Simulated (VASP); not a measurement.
**Run report: GaN, geometry relaxation (part 3 of 3)**

Continued. System: GaN (4 atoms in the cell). Method: Kohn-Sham DFT of a periodic cell, PBE, VASP PAW PBE potentials, recommended, no spin polarisation (VASP 6.6.1); cutoff 350 eV, 12×12×6 k-mesh, Gaussian smearing of 0.02 eV. The structure derives from an entry of the Crystallography Open Database.

Geometry of the input (Å; fractional positions):
```
3.1800  0.0000  0.0000
-1.5900  2.7540  0.0000
0.0000  0.0000  5.1660
Ga 0.3333  0.6667  0.0000
Ga 0.6667  0.3333  0.5000
N  0.3333  0.6667  0.3750
N  0.6667  0.3333  0.8750
```

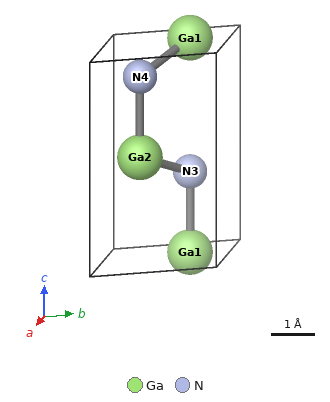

Figure 1. The geometry at step 7, counting from 0 (ball-and-stick view of the cell of the calculation, seen slightly off an axis; atoms are numbered from 1 in the order of the input).

**Parts of OUTCAR, continued**
```
--------------------------------------- Ionic step       14  -------------------------------------------

 number of electron      35.9999966 magnetization

------------------------ aborting loop because EDIFF is reached ----------------------------------------

  FORCE on cell =-STRESS in cart. coord.  units (eV):
  Direction    XX          YY          ZZ          XY          YZ          ZX
  --------------------------------------------------------------------------------------
  -------------------------------------------------------------------------------------
  Total       -0.0045718     -0.0045718      0.0181699      0.0000000      0.0000000      0.0000000
  in kB       -0.1630390     -0.1630390      0.6479669      0.0000000      0.0000000      0.0000000
  external PRESSURE =       0.1072963 kB  Pullay stress =       0.0000000 kB

 VOLUME and BASIS-vectors are now :
 -----------------------------------------------------------------------------
  energy-cutoff  :      350.00
  volume of cell :       44.93
      direct lattice vectors                 reciprocal lattice vectors
     3.169980477  0.000000000 -0.000000000     0.315459356  0.182130544  0.000000000
    -1.584990239  2.745283619  0.000000000    -0.000000000  0.364261089 -0.000000000
    -0.000000000  0.000000000  5.162566539     0.000000000  0.000000000  0.193702104

 POSITION                                       TOTAL-FORCE (eV/Angst)
 -----------------------------------------------------------------------------------
     -0.00000      1.83019      5.15846         0.000000     -0.000000     -0.003050
      1.58499      0.91509      2.57717        -0.000000      0.000000     -0.003050
     -0.00000      1.83019      1.94007        -0.000000      0.000000      0.003050
      1.58499      0.91509      4.52135        -0.000000     -0.000000      0.003050
 -----------------------------------------------------------------------------------
    total drift:                               -0.000009      0.000008     -0.003778

  FREE ENERGIE OF THE ION-ELECTRON SYSTEM (eV)
  ---------------------------------------------------
  free  energy   TOTEN  =       -24.2596851774 eV

  energy  without entropy=      -24.2596851774  energy(sigma->0) =      -24.25968518

--------------------------------------- Ionic step       15  -------------------------------------------

 number of electron      35.9999966 magnetization

 Free energy of the ion-electron system (eV)
  ---------------------------------------------------
  ext. energy  EPLUGINS =         0.00000000
  ---------------------------------------------------
  free energy    TOTEN  =       -24.25968668 eV

  energy without entropy =      -24.25968668  energy(sigma->0) =      -24.25968668

 E-fermi :   5.6208     XC(G=0): -11.7620

 val. band max:        5.5128665460   @ k =   0.0000   0.0000   0.0000
 cond. band min:       7.5036874033   @ k =   0.0000   0.0000   0.0000
 fundamental gap:      1.9908208572
 Fermi energy:         5.6208151015

 k-point     1 :       0.0000    0.0000    0.0000
  band No.  band energies     occupation
      1     -10.6491      2.00000
      2      -9.6613      2.00000
      3      -7.9302      2.00000
      4      -7.9143      2.00000
      5      -7.9143      2.00000
      6      -7.8493      2.00000
      7      -7.8493      2.00000
      8      -7.6448      2.00000
      9      -7.6448      2.00000
     10      -7.5425      2.00000
     11      -7.5425      2.00000
     12      -6.3349      2.00000
     13      -1.6665      2.00000
     14       4.4468      2.00000
     15       4.4468      2.00000
     16       5.4829      2.00000
     17       5.5129      2.00000
     18       5.5129      2.00000
     19       7.5037      0.00000
     20       9.8594      0.00000
     21      14.8213      0.00000
     22      15.4992      0.00000

 k-point     2 :       0.0833    0.0000    0.0000
  band No.  band energies     occupation
      1     -10.5782      2.00000
      2      -9.6415      2.00000
      3      -7.9238      2.00000
      4      -7.9036      2.00000
      5      -7.8924      2.00000
      6      -7.8412      2.00000
      7      -7.8348      2.00000
      8      -7.6509      2.00000
      9      -7.6456      2.00000
     10      -7.5550      2.00000
     11      -7.5406      2.00000
     12      -6.2864      2.00000
     13      -1.5623      2.00000
     14       3.9371      2.00000
     15       4.3083      2.00000
     16       4.8925      2.00000
     17       5.4142      2.00000
     18       5.4513      2.00000
     19       8.0794      0.00000
     20      10.3041      0.00000
     21      14.6347      0.00000
     22      15.0094      0.00000

 k-point     3 :       0.1667   -0.0000    0.0000
  band No.  band energies     occupation
      1     -10.3841      2.00000
      2      -9.5933      2.00000
      3      -7.8985      2.00000
      4      -7.8777      2.00000
      5      -7.8353      2.00000
      6      -7.8033      2.00000
      7      -7.7953      2.00000
      8      -7.6677      2.00000
      9      -7.6436      2.00000
     10      -7.5820      2.00000
     11      -7.5362      2.00000
     12      -6.1509      2.00000
     13      -1.2695      2.00000
     14       2.7562      2.00000
     15       3.7836      2.00000
     16       3.9397      2.00000
     17       5.1855      2.00000
     18       5.2710      2.00000
     19       9.0265      0.00000
     20      11.1559      0.00000
     21      13.7567      0.00000
     22      14.5415      0.00000

 k-point     4 :       0.2500   -0.0000    0.0000
  band No.  band energies     occupation
      1     -10.1234      2.00000
      2      -9.5396      2.00000
      3      -7.8722      2.00000
      4      -7.8520      2.00000
      5      -7.7858      2.00000
      6      -7.7419      2.00000
      7      -7.6882      2.00000
      8      -7.6766      2.00000
      9      -7.6286      2.00000
     10      -7.5682      2.00000
     11      -7.5307      2.00000
     12      -5.9590      2.00000
     13      -0.8327      2.00000
     14       1.4538      2.00000
     15       2.6198      2.00000
     16       3.4870      2.00000
     17       4.7915      2.00000
     18       4.9997      2.00000
     19       9.8801      0.00000
     20      11.5436      0.00000
     21      12.9696      0.00000
     22      14.1557      0.00000

 k-point     5 :       0.3333    0.0000    0.0000
  band No.  band energies     occupation
      1      -9.8813      2.00000
      2      -9.4999      2.00000
      3      -7.8593      2.00000
      4      -7.8387      2.00000
      5      -7.7537      2.00000
      6      -7.6898      2.00000
      7      -7.6870      2.00000
      8      -7.6545      2.00000
      9      -7.5973      2.00000
     10      -7.5241      2.00000
     11      -7.2694      2.00000
     12      -5.7856      2.00000
     13      -0.5171      2.00000
     14       0.5358      2.00000
     15       1.5688      2.00000
     16       3.0858      2.00000
     17       4.2275      2.00000
     18       4.7448      2.00000
     19      10.4577      0.00000
     20      11.3364      0.00000
     21      12.2921      0.00000
     22      14.0799      0.00000

 [... the levels of 18 k-points are left out ...]

 k-point    24 :       0.3333    0.0000    0.1667
  band No.  band energies     occupation
      1      -9.8381      2.00000
      2      -9.5072      2.00000
      3      -7.8641      2.00000
      4      -7.8282      2.00000
      5      -7.7705      2.00000
      6      -7.6985      2.00000
      7      -7.6928      2.00000
      8      -7.6399      2.00000
      9      -7.5939      2.00000
     10      -7.5308      2.00000
     11      -7.2201      2.00000
     12      -5.9614      2.00000
     13      -0.5445      2.00000
     14       0.8269      2.00000
     15       1.4856      2.00000
     16       3.1844      2.00000
     17       4.3249      2.00000
     18       4.6136      2.00000
     19      10.1516      0.00000
     20      11.3382      0.00000
     21      12.6271      0.00000
     22      13.9043      0.00000

 [... further k-points ...]

------------------------ aborting loop because EDIFF is reached ----------------------------------------

  FORCE on cell =-STRESS in cart. coord.  units (eV):
  Direction    XX          YY          ZZ          XY          YZ          ZX
  --------------------------------------------------------------------------------------
  -------------------------------------------------------------------------------------
  Total        0.0045635      0.0045635      0.0035691      0.0000000      0.0000000      0.0000000
  in kB        0.1627461      0.1627461      0.1272839      0.0000000      0.0000000      0.0000000
  external PRESSURE =       0.1509254 kB  Pullay stress =       0.0000000 kB

 VOLUME and BASIS-vectors are now :
 -----------------------------------------------------------------------------
  energy-cutoff  :      350.00
  volume of cell :       44.93
      direct lattice vectors                 reciprocal lattice vectors
     3.169762133  0.000000000 -0.000000000     0.315481086  0.182143090 -0.000000000
    -1.584881066  2.745094527  0.000000000    -0.000000000  0.364286180 -0.000000000
    -0.000000000  0.000000000  5.163129704     0.000000000  0.000000000  0.193680976

 POSITION                                       TOTAL-FORCE (eV/Angst)
 -----------------------------------------------------------------------------------
     -0.00000      1.83006      5.15899        -0.000000      0.000000      0.000037
      1.58488      0.91503      2.57742         0.000000      0.000000      0.000037
     -0.00000      1.83006      1.94032         0.000000     -0.000000     -0.000037
      1.58488      0.91503      4.52188        -0.000000      0.000000     -0.000037
 -----------------------------------------------------------------------------------
    total drift:                               -0.000009      0.000008      0.000512

  FREE ENERGIE OF THE ION-ELECTRON SYSTEM (eV)
  ---------------------------------------------------
  free  energy   TOTEN  =       -24.2596866792 eV

  energy  without entropy=      -24.2596866792  energy(sigma->0) =      -24.25968668

 reached required accuracy - stopping structural energy minimisation
```

**CONTCAR**
```
GaN
   1.00000000000000
     3.1697621326517784    0.0000000000000000   -0.0000000000000000
    -1.5848810663258892    2.7450945268348508    0.0000000000000000
    -0.0000000000000000    0.0000000000000000    5.1631297036618680
  Ga              N
     2     2
Direct
     0.3333333300000021    0.6666666699999979    0.9991978729343383
     0.6666666699999979    0.3333333300000021    0.4991978729343384
     0.3333333300000021    0.6666666699999979    0.3758021270656616
     0.6666666699999979    0.3333333300000021    0.8758021270656617

  0.00000000E+00  0.00000000E+00  0.00000000E+00
  0.00000000E+00  0.00000000E+00  0.00000000E+00
  0.00000000E+00  0.00000000E+00  0.00000000E+00
  0.00000000E+00  0.00000000E+00  0.00000000E+00
```

**Trajectory as extended XYZ (Å, eV, eV/Å), 15 frames, from step=0 to step=14**
```
4
Lattice="3.1800 0.0000 0.0000 -1.5900 2.7540 0.0000 0.0000 0.0000 5.1660" Properties=species:S:1:pos:R:3:forces:R:3 step=0 energy=-24.25646
Ga    0.0000    1.8360    0.0000    0.0000   0.0000  -0.1342
Ga    1.5900    0.9180    2.5830    0.0000   0.0000  -0.1342
N     0.0000    1.8360    1.9372    0.0000   0.0000   0.1342
N     1.5900    0.9180    4.5202    0.0000   0.0000   0.1342
4
Lattice="3.1550 0.0000 0.0000 -1.5775 2.7323 0.0000 -0.0000 0.0000 5.1640" Properties=species:S:1:pos:R:3:forces:R:3 step=1 energy=-24.25510
Ga    0.0000    1.8215    5.1575    0.0000   0.0000   0.1160
Ga    1.5775    0.9108    2.5755    0.0000   0.0000   0.1160
N     0.0000    1.8215    1.9430    0.0000   0.0000  -0.1160
N     1.5775    0.9108    4.5250    0.0000   0.0000  -0.1160
4
Lattice="3.1686 0.0000 0.0000 -1.5843 2.7441 0.0000 -0.0000 0.0000 5.1651" Properties=species:S:1:pos:R:3:forces:R:3 step=2 energy=-24.25963
Ga    0.0000    1.8294    5.1621    0.0000   0.0000  -0.0205
Ga    1.5843    0.9147    2.5796    0.0000   0.0000  -0.0205
N     0.0000    1.8294    1.9399    0.0000   0.0000   0.0205
N     1.5843    0.9147    4.5224    0.0000   0.0000   0.0205
4
Lattice="3.1688 0.0000 0.0000 -1.5844 2.7442 0.0000 -0.0000 0.0000 5.1651" Properties=species:S:1:pos:R:3:forces:R:3 step=3 energy=-24.25963
Ga    0.0000    1.8295    5.1622    0.0000   0.0000  -0.0229
Ga    1.5844    0.9147    2.5797    0.0000   0.0000  -0.0229
N     0.0000    1.8295    1.9398    0.0000   0.0000   0.0229
N     1.5844    0.9147    4.5224    0.0000   0.0000   0.0229
4
Lattice="3.1697 0.0000 0.0000 -1.5849 2.7450 0.0000 -0.0000 0.0000 5.1660" Properties=species:S:1:pos:R:3:forces:R:3 step=4 energy=-24.25967
Ga    0.0000    1.8300    5.1622    0.0000   0.0000  -0.0013
Ga    1.5849    0.9150    2.5792    0.0000   0.0000  -0.0013
N     0.0000    1.8300    1.9411    0.0000   0.0000   0.0013
N     1.5849    0.9150    4.5241    0.0000   0.0000   0.0013
4
Lattice="3.1696 0.0000 0.0000 -1.5848 2.7450 0.0000 -0.0000 0.0000 5.1659" Properties=species:S:1:pos:R:3:forces:R:3 step=5 energy=-24.25967
Ga    0.0000    1.8300    5.1622    0.0000   0.0000  -0.0045
Ga    1.5848    0.9150    2.5793    0.0000   0.0000  -0.0045
N     0.0000    1.8300    1.9409    0.0000   0.0000   0.0045
N     1.5848    0.9150    4.5239    0.0000   0.0000   0.0045
4
Lattice="3.1696 0.0000 0.0000 -1.5848 2.7450 0.0000 -0.0000 0.0000 5.1659" Properties=species:S:1:pos:R:3:forces:R:3 step=6 energy=-24.25967
Ga    0.0000    1.8300    5.1622    0.0000   0.0000  -0.0027
Ga    1.5848    0.9150    2.5792    0.0000   0.0000  -0.0027
N     0.0000    1.8300    1.9410    0.0000   0.0000   0.0027
N     1.5848    0.9150    4.5239    0.0000   0.0000   0.0027
4
Lattice="3.1696 0.0000 0.0000 -1.5848 2.7450 0.0000 -0.0000 0.0000 5.1659" Properties=species:S:1:pos:R:3:forces:R:3 step=7 energy=-24.25967
Ga    0.0000    1.8300    5.1622    0.0000   0.0000  -0.0043
Ga    1.5848    0.9150    2.5792    0.0000   0.0000  -0.0043
N     0.0000    1.8300    1.9409    0.0000   0.0000   0.0043
N     1.5848    0.9150    4.5239    0.0000   0.0000   0.0043
4
Lattice="3.1695 0.0000 0.0000 -1.5848 2.7449 0.0000 0.0000 0.0000 5.1631" Properties=species:S:1:pos:R:3:forces:R:3 step=8 energy=-24.25968
Ga    0.0000    1.8299    5.1588    0.0000   0.0000   0.0056
Ga    1.5848    0.9150    2.5772    0.0000   0.0000   0.0056
N     0.0000    1.8299    1.9405    0.0000   0.0000  -0.0056
N     1.5848    0.9150    4.5220    0.0000   0.0000  -0.0056
4
Lattice="3.1696 0.0000 0.0000 -1.5848 2.7449 0.0000 0.0000 0.0000 5.1638" Properties=species:S:1:pos:R:3:forces:R:3 step=9 energy=-24.25968
Ga    0.0000    1.8299    5.1597    0.0000   0.0000   0.0019
Ga    1.5848    0.9150    2.5778    0.0000   0.0000   0.0019
N     0.0000    1.8299    1.9406    0.0000   0.0000  -0.0019
N     1.5848    0.9150    4.5225    0.0000   0.0000  -0.0019
4
Lattice="3.1695 0.0000 0.0000 -1.5848 2.7449 0.0000 0.0000 0.0000 5.1636" Properties=species:S:1:pos:R:3:forces:R:3 step=10 energy=-24.25968
Ga    0.0000    1.8299    5.1594    0.0000   0.0000   0.0043
Ga    1.5848    0.9150    2.5776    0.0000   0.0000   0.0043
N     0.0000    1.8299    1.9405    0.0000   0.0000  -0.0043
N     1.5848    0.9150    4.5224    0.0000   0.0000  -0.0043
4
Lattice="3.1695 0.0000 0.0000 -1.5848 2.7449 0.0000 0.0000 0.0000 5.1637" Properties=species:S:1:pos:R:3:forces:R:3 step=11 energy=-24.25968
Ga    0.0000    1.8299    5.1596    0.0000   0.0000   0.0019
Ga    1.5848    0.9150    2.5777    0.0000   0.0000   0.0019
N     0.0000    1.8299    1.9406    0.0000   0.0000  -0.0019
N     1.5848    0.9150    4.5224    0.0000   0.0000  -0.0019
4
Lattice="3.1695 0.0000 0.0000 -1.5848 2.7449 0.0000 0.0000 0.0000 5.1637" Properties=species:S:1:pos:R:3:forces:R:3 step=12 energy=-24.25968
Ga    0.0000    1.8299    5.1595    0.0000   0.0000   0.0033
Ga    1.5848    0.9150    2.5777    0.0000   0.0000   0.0033
N     0.0000    1.8299    1.9406    0.0000   0.0000  -0.0033
N     1.5848    0.9150    4.5224    0.0000   0.0000  -0.0033
4
Lattice="3.1700 0.0000 -0.0000 -1.5850 2.7453 0.0000 -0.0000 0.0000 5.1626" Properties=species:S:1:pos:R:3:forces:R:3 step=13 energy=-24.25969
Ga    0.0000    1.8302    5.1585    0.0000   0.0000  -0.0031
Ga    1.5850    0.9151    2.5772    0.0000   0.0000  -0.0031
N     0.0000    1.8302    1.9401    0.0000   0.0000   0.0031
N     1.5850    0.9151    4.5214    0.0000   0.0000   0.0031
4
Lattice="3.1698 0.0000 -0.0000 -1.5849 2.7451 0.0000 -0.0000 0.0000 5.1631" Properties=species:S:1:pos:R:3:forces:R:3 step=14 energy=-24.25969
Ga    0.0000    1.8301    5.1590    0.0000   0.0000   0.0000
Ga    1.5849    0.9150    2.5774    0.0000   0.0000   0.0000
N     0.0000    1.8301    1.9403    0.0000   0.0000   0.0000
N     1.5849    0.9150    4.5219    0.0000   0.0000   0.0000
```

Time and hardware: the PBE cell relaxation behind this (4 atoms in its input) took 96 s (wall time) on 4 MPI ranks of Intel Xeon Platinum 8259CL (Skylake/Cascade Lake). The command was `mpirun -np 4 vasp_std > vasp.out`. The host was shared, so the time is rough.

Follow-up:

There is a fault in the input of the VASP run above. ENCUT = 350 eV lies below the default cutoff (ENMAX) of the N potential. An incomplete basis shows most in the stress, where it acts as a false pressure (Pulay stress), and so also in a relaxed cell. The usual choice for stresses is about 1.3 times the largest ENMAX.

So the calculation was run again with this line in the INCAR, all else as before:

```
ENCUT = 520
```

|  | first run | second run |
| --- | --- | --- |
| relaxed volume per atom (Å³) | 11.23 | 11.76 |
| relaxed length of the first cell vector (Å) | 3.170 | 3.219 |
| relaxed length of the third cell vector (Å) | 5.163 | 5.244 |
| gap on the k mesh (eV) | 1.99 | 1.71 |

With the change the relaxed volume per atom grows by 0.53 Å³ (4.7 %) and the gap falls by 0.28 eV. As far as this setting goes, the second run's values are the better ones. The other settings and the input cell are as before, and weren't tested.

Both runs used VASP 6.6.1, the later one in a build with local bug fixes that don't change this comparison. The second took 237 s on one core of an Intel Xeon 6975P-C, on a shared host.
